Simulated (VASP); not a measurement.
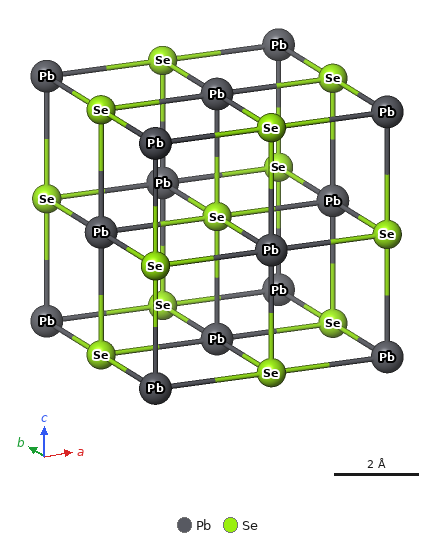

Figure 1. The input geometry (ball-and-stick view of the cell 4 times as large as that of the calculation, set on its symmetry axes, seen slightly off an axis).

Band-structure run, with input and output: PbSe

The run: band-structure run of PbSe (Fm-3m, 2 atoms in the cell). Method and program: Kohn-Sham DFT of a periodic cell, PBE, VASP PAW PBE potentials, recommended, no spin polarisation (VASP 6.6.1).

The structure was built on a prototype by a generator; it need not be a known phase.

INCAR:
```
PREC = Accurate ; ENCUT = 230
EDIFF = 1E-7 ; ISMEAR = 0
SIGMA = 0.02 ; LREAL = False
LASPH = True ; NELM = 100
ALGO = Normal ; ISIF = 2
LWAVE = False ; LCHARG = False
GGA = PE
```

KPOINTS:
```
regular mesh
0
Gamma
  10 10 10
```

KPOINTS_OPT:
```
path GXWKGLUWLK,UX
10
line-mode
reciprocal
 0.0000000000  0.0000000000  0.0000000000  G
 0.5000000000  0.0000000000  0.5000000000  X

 0.5000000000  0.0000000000  0.5000000000  X
 0.5000000000  0.2500000000  0.7500000000  W

 0.5000000000  0.2500000000  0.7500000000  W
 0.3750000000  0.3750000000  0.7500000000  K

 0.3750000000  0.3750000000  0.7500000000  K
 0.0000000000  0.0000000000  0.0000000000  G

 0.0000000000  0.0000000000  0.0000000000  G
 0.5000000000  0.5000000000  0.5000000000  L

 0.5000000000  0.5000000000  0.5000000000  L
 0.6250000000  0.2500000000  0.6250000000  U

 0.6250000000  0.2500000000  0.6250000000  U
 0.5000000000  0.2500000000  0.7500000000  W

 0.5000000000  0.2500000000  0.7500000000  W
 0.5000000000  0.5000000000  0.5000000000  L

 0.5000000000  0.5000000000  0.5000000000  L
 0.3750000000  0.3750000000  0.7500000000  K

 0.6250000000  0.2500000000  0.6250000000  U
 0.5000000000  0.0000000000  0.5000000000  X
```

POSCAR:
```
PbSe                                    
1.0
    0.0000000000      3.0740004124      3.0740004124
    3.0740004124     -0.0000000000      3.0740004124
    3.0740004124      3.0740004124     -0.0000000000
  Pb              Se            
     1     1
Direct
     0.0000000000000000    0.0000000000000000    0.0000000000000000
     0.5000000000000000    0.5000000000000000    0.5000000000000000
```

Run on 1 thread of Intel Xeon (Sapphire Rapids), 64 GiB of memory available, shared host.

Command:
```bash
cat potpaw_PBE.64/Pb_d/POTCAR potpaw_PBE.64/Se/POTCAR > POTCAR
mpirun -np 1 vasp_std > vasp.out
```

OSZICAR:
```
N       E                     dE             d eps       ncg     rms          rms(c)
DAV:   1     0.108541612396E+03    0.10854E+03   -0.64931E+03  1394   0.749E+02
DAV:   2    -0.260259019742E+01   -0.11114E+03   -0.10914E+03  1580   0.262E+02
DAV:   3    -0.840471156107E+01   -0.58021E+01   -0.57908E+01  1562   0.630E+01
DAV:   4    -0.847053262731E+01   -0.65821E-01   -0.65814E-01  1520   0.862E+00
DAV:   5    -0.847199765268E+01   -0.14650E-02   -0.14650E-02  1616   0.108E+00    0.284E+00
DAV:   6    -0.817677059905E+01    0.29523E+00   -0.77854E-01  1752   0.611E+00    0.161E+00
DAV:   7    -0.817214291017E+01    0.46277E-02   -0.13137E-01  1480   0.190E+00    0.885E-01
DAV:   8    -0.817556111794E+01   -0.34182E-02   -0.14506E-02  1406   0.138E+00    0.162E-01
DAV:   9    -0.817507469335E+01    0.48642E-03   -0.27806E-03  1932   0.529E-01    0.560E-02
DAV:  10    -0.817516562873E+01   -0.90935E-04   -0.23010E-04  1394   0.110E-01    0.204E-02
DAV:  11    -0.817517252988E+01   -0.69011E-05   -0.75541E-05  1638   0.911E-02    0.781E-03
DAV:  12    -0.817517247546E+01    0.54416E-07   -0.43180E-06  1616   0.138E-02    0.264E-03
DAV:  13    -0.817517239864E+01    0.76820E-07   -0.56130E-07  1472   0.692E-03
   1 F= -.81751724E+01 E0= -.81751724E+01  d E =-.106162E-18
       N       E                     dE             ncg
DAV:   1    -0.211655423579E+03   -0.14479E+05     1404
DAV:   2    -0.562758508426E+04   -0.54159E+04     1616
DAV:   3    -0.589251648757E+04   -0.26493E+03     1610
DAV:   4    -0.589548281463E+04   -0.29663E+01     1516
DAV:   5    -0.589555581542E+04   -0.73001E-01     1592
DAV:   6    -0.589555923940E+04   -0.34240E-02     1778
DAV:   7    -0.589555932736E+04   -0.87958E-04     1584
DAV:   8    -0.589555933280E+04   -0.54382E-05     1486
DAV:   9    -0.589555933292E+04   -0.11779E-06     1028
DAV:  10    -0.589555933294E+04   -0.16602E-07      838
       N       E                     dE             ncg
DAV:   1    -0.443714006179E+03   -0.20352E+05     1388
DAV:   2    -0.561977106956E+04   -0.51761E+04     1676
DAV:   3    -0.586817509094E+04   -0.24840E+03     1472
DAV:   4    -0.587126568552E+04   -0.30906E+01     1658
DAV:   5    -0.587134295164E+04   -0.77266E-01     1526
DAV:   6    -0.587134680794E+04   -0.38563E-02     1898
DAV:   7    -0.587134688066E+04   -0.72718E-04     1502
DAV:   8    -0.587134688494E+04   -0.42793E-05     1500
DAV:   9    -0.587134688511E+04   -0.16923E-06     1046
DAV:  10    -0.587134688512E+04   -0.16871E-07      832
       N       E                     dE             ncg
DAV:   1     0.174769907174E+05   -0.28678E+04      184
DAV:   2     0.168476225766E+05   -0.62937E+03      222
DAV:   3     0.168187225391E+05   -0.28900E+02      186
DAV:   4     0.168183693872E+05   -0.35315E+00      192
DAV:   5     0.168183595419E+05   -0.98453E-02      180
DAV:   6     0.168183590128E+05   -0.52914E-03      224
DAV:   7     0.168183590062E+05   -0.65621E-05      180
DAV:   8     0.168183590058E+05   -0.38210E-06      168
DAV:   9     0.168183590058E+05   -0.10124E-07       90
```

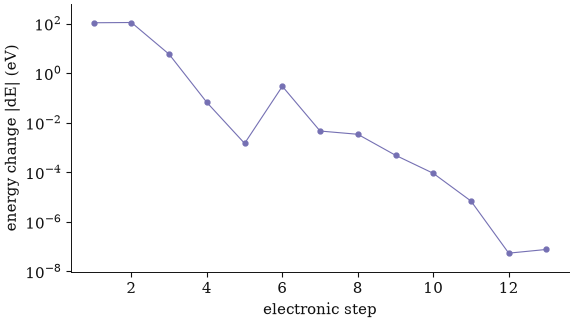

Figure 2. Convergence of the self-consistent field: energy change |dE| against the electronic step. It takes 13 electronic steps. The density is held fixed in the first few steps, and dE rises again when its update begins.

Parts of OUTCAR:
```
PREC = Accurate
   ENCUT = 230
   EDIFF = 1E-7
   ISMEAR = 0
   LREAL = False
   LASPH = True
   NELM = 100
   ISIF = 2
   GGA = PE

 ion  position               nearest neighbor table
   1  0.000  0.000  0.000-   2 3.07   2 3.07   2 3.07   2 3.07   2 3.07   2 3.07
   2  0.500  0.500  0.500-   1 3.07   1 3.07   1 3.07   1 3.07   1 3.07   1 3.07

  LATTYP: Found a face centered cubic cell.
 ALAT       =     6.1480008248

  Lattice vectors:

 A1 = (   0.0000000000,   3.0740004124,   3.0740004124)
 A2 = (   3.0740004124,   0.0000000000,   3.0740004124)
 A3 = (   3.0740004124,   3.0740004124,   0.0000000000)

Analysis of symmetry for initial positions (statically):
=====================================================================
 Subroutine PRICEL returns:
 Original cell was already a primitive cell.

 Routine SETGRP: Setting up the symmetry group for a
 face centered cubic supercell.

 Subroutine GETGRP returns: Found 48 space group operations
 (whereof 48 operations were pure point group operations)
 out of a pool of 48 trial point group operations.

The static configuration has the point symmetry O_h .

Analysis of symmetry for dynamics (positions and initial velocities):
=====================================================================
 Subroutine PRICEL returns:
 Original cell was already a primitive cell.

 Routine SETGRP: Setting up the symmetry group for a
 face centered cubic supercell.

 Subroutine GETGRP returns: Found 48 space group operations
 (whereof 48 operations were pure point group operations)
 out of a pool of 48 trial point group operations.

The dynamic configuration has the point symmetry O_h .

 Subroutine INISYM returns: Found 48 space group operations
 (whereof 48 operations are pure point group operations),
 and found     1 'primitive' translations

----------------------------------------------------------------------------------------

                                     Primitive cell

  volume of cell :      58.0954

  direct lattice vectors                    reciprocal lattice vectors
     0.000000000  3.074000412  3.074000412    -0.162654500  0.162654500  0.162654500
     3.074000412  0.000000000  3.074000412     0.162654500 -0.162654500  0.162654500
     3.074000412  3.074000412  0.000000000     0.162654500  0.162654500 -0.162654500

  length of vectors
     4.347293074  4.347293074  4.347293074     0.281725858  0.281725858  0.281725858

  position of ions in fractional coordinates (direct lattice)
     0.000000000  0.000000000  0.000000000
     0.500000000  0.500000000  0.500000000

  ion indices of the primitive-cell ions
   primitive index   ion index
                 1           1
                 2           2

----------------------------------------------------------------------------------------

 KPOINTS: regular mesh

Automatic generation of k-mesh.
 Grid dimensions read from file:
 generate k-points for:   10   10   10

 Generating k-lattice:

  Cartesian coordinates                     Fractional coordinates (reciprocal lattice)
    -0.016265450  0.016265450  0.016265450     0.100000000  0.000000000  0.000000000
     0.016265450 -0.016265450  0.016265450     0.000000000  0.100000000  0.000000000
     0.016265450  0.016265450 -0.016265450     0.000000000  0.000000000  0.100000000

  Length of vectors
     0.028172586  0.028172586  0.028172586

  Shift w.r.t. Gamma in fractional coordinates (k-lattice)
     0.000000000  0.000000000  0.000000000

 Subroutine IBZKPT returns following result:
 ===========================================

 Found     47 irreducible k-points:

 Following reciprocal coordinates:
            Coordinates               Weight
  0.000000  0.000000  0.000000      1.000000
  0.100000  0.000000  0.000000      8.000000
  0.200000  0.000000  0.000000      8.000000
  0.300000  0.000000  0.000000      8.000000
  0.400000  0.000000  0.000000      8.000000
  0.500000  0.000000  0.000000      4.000000
  0.100000  0.100000  0.000000      6.000000
  0.200000  0.100000  0.000000     24.000000
  0.300000  0.100000  0.000000     24.000000
  0.400000  0.100000  0.000000     24.000000
  0.500000  0.100000  0.000000     24.000000
 -0.400000  0.100000  0.000000     24.000000
 -0.300000  0.100000  0.000000     24.000000
 -0.200000  0.100000  0.000000     24.000000
 -0.100000  0.100000  0.000000     12.000000
  0.200000  0.200000  0.000000      6.000000
  0.300000  0.200000  0.000000     24.000000
  0.400000  0.200000  0.000000     24.000000
  0.500000  0.200000  0.000000     24.000000
 -0.400000  0.200000  0.000000     24.000000
 -0.300000  0.200000  0.000000     24.000000
 -0.200000  0.200000  0.000000     12.000000
  0.300000  0.300000  0.000000      6.000000
  0.400000  0.300000  0.000000     24.000000
 [... further k-points ...]
   k-points           NKPTS =     47   k-points in BZ     NKDIM =     47   number of bands    NBANDS=     14
   number of dos      NEDOS =    301   number of ions     NIONS =      2
   total plane-waves  NPLWV =  13824
   dimension x,y,z NGX =    24 NGY =   24 NGZ =   24
   dimension x,y,z NGXF=    48 NGYF=   48 NGZF=   48
   ions per type =               1   1
   NGX,Y,Z   is equivalent  to a cutoff of   9.18,  9.18,  9.18 a.u.
   NGXF,Y,Z  is equivalent  to a cutoff of  18.36, 18.36, 18.36 a.u.
 SYSTEM =  unknown system
   PREC   = accura    normal or accurate (medium, high low for compatibility)
   ISTART =      0    job   : 0-new  1-cont  2-samecut
   ICHARG =      2    charge: 1-file 2-atom 10-const
   ISPIN  =      1    spin polarized calculation?
   LNONCOLLINEAR =      F non collinear calculations
   LSORBIT =      F    spin-orbit coupling
   LASPH  =      T    aspherical Exc in radial PAW
   ENCUT  =  230.0 eV  16.90 Ry    4.11 a.u.   5.38  5.38  5.38*2*pi/ulx,y,z
   NELM   =    100;   NELMIN=  2; NELMDL= -5     # of ELM steps
   EDIFF  = 0.1E-06   stopping-criterion for ELM
   LREAL  =      F    real-space projection
   EDIFFG = 0.1E-05   stopping-criterion for IOM
   NSW    =      0    number of steps for IOM
   IBRION =     -1    ionic relax: 0-MD 1-quasi-New 2-CG
   NFREE  =      0    steps in history (QN), initial steepest desc. (CG)
   ISIF   =      2    stress and relaxation
   ISYM   =      2    0-nonsym 1-usesym 2-fastsym
   POTIM  = 0.5000    time-step for ionic-motion
   TEBEG  =    0.0;   TEEND  =   0.0 temperature during run
   PSTRESS=    0.0 pullay stress
   NELECT =      20.0000    total number of electrons
   NUPDOWN=      -1.0000    fix difference up-down
   EMIN   =  10.00;   EMAX   =-10.00  energy-range for DOS
   EFERMI =   0.00;   METHOD = LEGACY
   ISMEAR =     0;   SIGMA  =   0.02  broadening in eV -4-tet -1-fermi 0-gaus
   EFERMI_NEDOS =   21; number of points for ismear=-14 and -15
   IALGO  =     38    algorithm
   IMIX   =      4    mixing-type and parameters
     AMIX     =   0.40;   BMIX     =  1.00
     AMIX_MAG =   1.60;   BMIX_MAG =  1.00
  volume/ion in A,a.u.               =      29.05       196.02
  Fermi-wavevector in a.u.,A,eV,Ry     =   1.147372  2.168219 17.911559  1.316462
  Thomas-Fermi vector in A             =   2.284052
   LORBIT       =      0    0 simple, 1 ext, 2 COOP (PROOUT), +10 PAW based schemes
   GGA     = PE    functional components
   LHFCALC =     F    Hartree Fock is set to
   AEXX    =    0.0000 exact exchange contribution
   IVDW    =     0    specifies the selected vdW correction
   LEPSILON=     F    determine dielectric tensor
   LRPA    =     F    only Hartree local field effects (RPA)
 non-spin polarized calculation
 Gauss-broadening in eV      SIGMA  =   0.02
  energy-cutoff  :      230.00
  volume of cell :       58.10
 maximum number of plane-waves:       474
 NGX is ok and might be reduce to    24
   NGX = 11   NGY = 11   NGZ = 11

 number of electron      19.9999996 magnetization

 Free energy of the ion-electron system (eV)
  ---------------------------------------------------
  ext. energy  EPLUGINS =         0.00000000
  ---------------------------------------------------
  free energy    TOTEN  =        -8.17517240 eV

  energy without entropy =       -8.17517240  energy(sigma->0) =       -8.17517240

 E-fermi :   5.0140     XC(G=0):  -9.4700     alpha+bet :-10.0896

 val. band max:        4.8979360074   @ k =   0.5000   0.0000   0.0000
 cond. band min:       5.2324620653   @ k =   0.5000   0.0000   0.0000
 fundamental gap:      0.3345260579
 Fermi energy:         5.0140109286

 k-point     1 :       0.0000    0.0000    0.0000
  band No.  band energies     occupation
      1     -11.8888      2.00000
      2     -11.8888      2.00000
      3     -11.8888      2.00000
      4     -11.8846      2.00000
      5     -11.8846      2.00000
      6      -8.5759      2.00000
      7      -1.4210      2.00000
      8       3.0922      2.00000
      9       3.0922      2.00000
     10       3.0922      2.00000
     11       9.5899      0.00000
     12       9.5899      0.00000
     13       9.5899      0.00000
     14      11.4586      0.00000

 k-point     2 :       0.1000    0.0000    0.0000
  band No.  band energies     occupation
      1     -11.8893      2.00000
      2     -11.8890      2.00000
      3     -11.8890      2.00000
      4     -11.8865      2.00000
      5     -11.8865      2.00000
      6      -8.5014      2.00000
      7      -1.6691      2.00000
      8       3.1176      2.00000
      9       3.1176      2.00000
     10       3.2651      2.00000
     11       8.8463      0.00000
     12       9.1365      0.00000
     13       9.1365      0.00000
     14      11.3145      0.00000

 k-point     3 :       0.2000    0.0000    0.0000
  band No.  band energies     occupation
      1     -11.8951      2.00000
      2     -11.8951      2.00000
      3     -11.8898      2.00000
      4     -11.8796      2.00000
      5     -11.8796      2.00000
      6      -8.2895      2.00000
      7      -2.2751      2.00000
      8       3.1940      2.00000
      9       3.1940      2.00000
     10       3.6624      2.00000
     11       7.6361      0.00000
     12       8.2642      0.00000
     13       8.2642      0.00000
     14      11.2998      0.00000

 k-point     4 :       0.3000    0.0000    0.0000
  band No.  band energies     occupation
      1     -11.9032      2.00000
      2     -11.9032      2.00000
      3     -11.8884      2.00000
      4     -11.8697      2.00000
      5     -11.8697      2.00000
      6      -7.9824      2.00000
      7      -2.9908      2.00000
      8       3.3118      2.00000
      9       3.3118      2.00000
     10       4.1048      2.00000
     11       6.5671      0.00000
     12       7.4368      0.00000
     13       7.4368      0.00000
     14      11.7535      0.00000

 k-point     5 :       0.4000    0.0000    0.0000
  band No.  band energies     occupation
      1     -11.9087      2.00000
      2     -11.9086      2.00000
      3     -11.8891      2.00000
      4     -11.8624      2.00000
      5     -11.8624      2.00000
      6      -7.6772      2.00000
      7      -3.5851      2.00000
      8       3.4350      2.00000
      9       3.4350      2.00000
     10       4.5382      2.00000
     11       5.7323      0.00000
     12       6.8498      0.00000
     13       6.8498      0.00000
     14      12.6557      0.00000

 [... the levels of 18 k-points are left out ...]

 k-point    24 :       0.4000    0.3000    0.0000
  band No.  band energies     occupation
      1     -11.9684      2.00000
      2     -11.9024      2.00000
      3     -11.8772      2.00000
      4     -11.8599      2.00000
      5     -11.8575      2.00000
      6      -7.5250      2.00000
      7      -2.7593      2.00000
      8       1.5253      2.00000
      9       2.0836      2.00000
     10       2.2010      2.00000
     11       8.7693      0.00000
     12       9.1315      0.00000
     13       9.7112      0.00000
     14      10.0719      0.00000

 [... further k-points ...]

------------------------ aborting loop because EDIFF is reached ----------------------------------------

  FORCE on cell =-STRESS in cart. coord.  units (eV):
  Direction    XX          YY          ZZ          XY          YZ          ZX
  --------------------------------------------------------------------------------------
  -------------------------------------------------------------------------------------
  Total        0.1015264      0.1015264      0.1015264     -0.0000000      0.0000000     -0.0000000
  in kB        2.7999332      2.7999332      2.7999332     -0.0000000      0.0000000     -0.0000000
  external PRESSURE =       2.7999332 kB  Pullay stress =       0.0000000 kB

 VOLUME and BASIS-vectors are now :
 -----------------------------------------------------------------------------
  energy-cutoff  :      230.00
  volume of cell :       58.10
      direct lattice vectors                 reciprocal lattice vectors
     0.000000000  3.074000412  3.074000412    -0.162654500  0.162654500  0.162654500
     3.074000412  0.000000000  3.074000412     0.162654500 -0.162654500  0.162654500
     3.074000412  3.074000412  0.000000000     0.162654500  0.162654500 -0.162654500

 POSITION                                       TOTAL-FORCE (eV/Angst)
 -----------------------------------------------------------------------------------
      0.00000      0.00000      0.00000         0.000000      0.000000      0.000000
      3.07400      3.07400      3.07400        -0.000000     -0.000000      0.000000
 -----------------------------------------------------------------------------------
    total drift:                                0.000000     -0.000000     -0.000000

  FREE ENERGIE OF THE ION-ELECTRON SYSTEM (eV)
  ---------------------------------------------------
  free  energy   TOTEN  =        -8.1751723986 eV

  energy  without entropy=       -8.1751723986  energy(sigma->0) =       -8.17517240
```

CONTCAR:
```
PbSe
   1.00000000000000
     0.0000000000000000    3.0740004124000002    3.0740004124000002
     3.0740004124000002    0.0000000000000000    3.0740004124000002
     3.0740004124000002    3.0740004124000002    0.0000000000000000
  Pb              Se
     1     1
Direct
     0.0000000000000000    0.0000000000000000    0.0000000000000000
     0.5000000000000000    0.5000000000000000    0.5000000000000000

  0.00000000E+00  0.00000000E+00  0.00000000E+00
  0.00000000E+00  0.00000000E+00  0.00000000E+00
```

Summary:

- outcome: converged
- space group (tolerance 0.01 Å): Fm-3m (225)
- electrons treated: 20
- free energy: −8.1752 eV
- Fermi energy of the self-consistent step: 5.014 eV
- gap on the k-point mesh: 0.33 eV
- gap on the band path: 0.33 eV
- pressure: 0.28 GPa
- largest force (length of the vector): under 0.001 eV/Å
- wall time: 18 s
- peak memory: 0.14 GiB

Remarks:

Spin–orbit coupling is left out, which matters for Pb.

Refining the calculation:

There is a fault in the input of the VASP run above. ENCUT = 230 eV lies below the default cutoff (ENMAX) of the Pb_d potential. An incomplete basis shows most in the stress, where it acts as a false pressure (Pulay stress), and so also in a relaxed cell. The usual choice for stresses is about 1.3 times the largest ENMAX.

The run was repeated with this line in the INCAR, all else as before:

```
ENCUT = 320
```

|  | first run | second run |
| --- | --- | --- |
| pressure (GPa) | 0.28 | 1.31 |
| gap on the k mesh (eV) | 0.33 | 0.33 |

With the change the pressure rises by 1.03 GPa. As far as this setting goes, the second run's values are the better ones. The other settings and the input cell are as before, and weren't tested.

Both runs used VASP 6.6.1, the later one in a build with local bug fixes that don't change this comparison. The second took 39 s on one core of an Intel Xeon Platinum 8375C, on a shared host.
